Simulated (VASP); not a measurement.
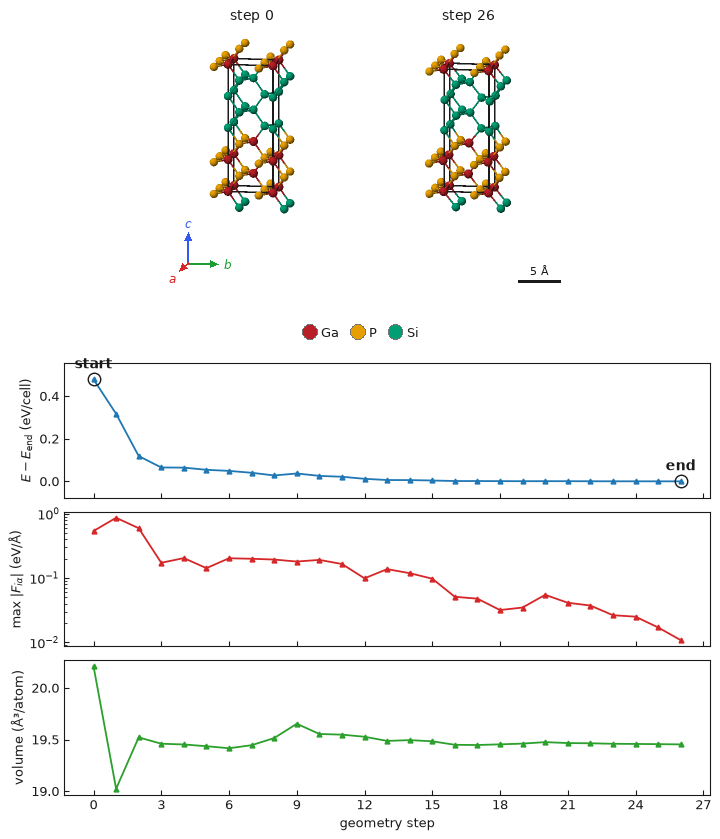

First and last geometry of a relaxation of an interface cell of composition GaSi2P, with the history of the run. Style: ball-and-stick. Shown: the cell of the calculation, slightly off an axis.

The run lets the atoms and part of the cell move.

Method: VASP, Kohn-Sham DFT of a periodic cell, LDA, VASP PAW LDA potentials, recommended.

Input file:
```
PREC = Accurate
ENCUT = 220
EDIFF = 1E-6
ISMEAR = 0
SIGMA = 0.05
LREAL = F
LASPH = T
NELM = 80
ALGO = Fast
ISIF = 3
LWAVE = F
LCHARG = F
IBRION = 2
NSW = 40
EDIFFG = -0.02
LATTICE_CONSTRAINTS = .FALSE. .FALSE. .TRUE.
KPAR = 2
```

Run as
```bash
cat potpaw_LDA.64/Ga_d/POTCAR potpaw_LDA.64/P/POTCAR potpaw_LDA.64/Si/POTCAR > POTCAR
mpirun -np 8 vasp_std > vasp.out
```

> Read the history and describe the run.

It converged. After 26 geometry steps the energy has fallen by 0.479 eV per cell of the calculation. Largest force component: 0.54 eV/Å at the start, 0.011 eV/Å at the end. The pressure goes from −9.66 to −5.03 GPa. The largest moves relative to the cell, 0.13 Å, are those of Ga atoms. Largest moves by element: Ga 0.13 Å, Si 0.12 Å, P 0.09 Å. The drawn cell changes as follows: a unchanged at 3.852 Å, b unchanged at 5.448 Å, c 15.408 → 14.832 Å (−3.7 %); the volume changes by −3.7 %. Among the contacts that change: P–Si 2.361 → 2.245 Å, Ga–P 2.361 → 2.314 Å, Si–Si 2.356 → 2.320 Å, Ga–P 2.359 → 2.339 Å. Among the angles between lasting bonds that change: P–Ga–P 109.6° → 104.8°, Ga–Si–Si 109.4° → 104.8°, Si–Si–Si 109.4° → 105.2°.

Timing: the LDA cell relaxation behind this (16 atoms in its input) took 61 s on 8 MPI ranks of Intel Xeon Platinum 8559C (Emerald Rapids). The host was shared, so the time is rough.

Follow-up:

There is a fault in the input of the VASP run above. ENCUT = 220 eV lies below the default cutoff (ENMAX) of the Ga_d potential. An incomplete basis shows most in the stress, where it acts as a false pressure (Pulay stress), and so also in a relaxed cell. The usual choice for stresses is about 1.3 times the largest ENMAX.

So the calculation was run again with this line in the INCAR, all else as before:

```
ENCUT = 380
```

|  | first run | second run |
| --- | --- | --- |
| relaxed volume per atom (Å³) | 19.45 | 19.99 |
| relaxed length of the third cell vector (Å) | 14.832 | 15.244 |
| gap on the k mesh (eV) | 0.38 | 0.71 |

With the change the gap rises by 0.33 eV and the relaxed volume per atom grows by 0.54 Å³ (2.8 %). As far as this setting goes, the second run's values are the better ones. The other settings and the input cell are as before, and weren't tested. The table's cell vectors are those of the input file, which needn't be the axes named or drawn above. Both runs hold part of the cell fixed (LATTICE_CONSTRAINTS).

Both runs used VASP 6.6.1, the later one in a build with local bug fixes that don't change this comparison. The second took 20 min on one core of an Intel Xeon Platinum 8375C, on a shared host.
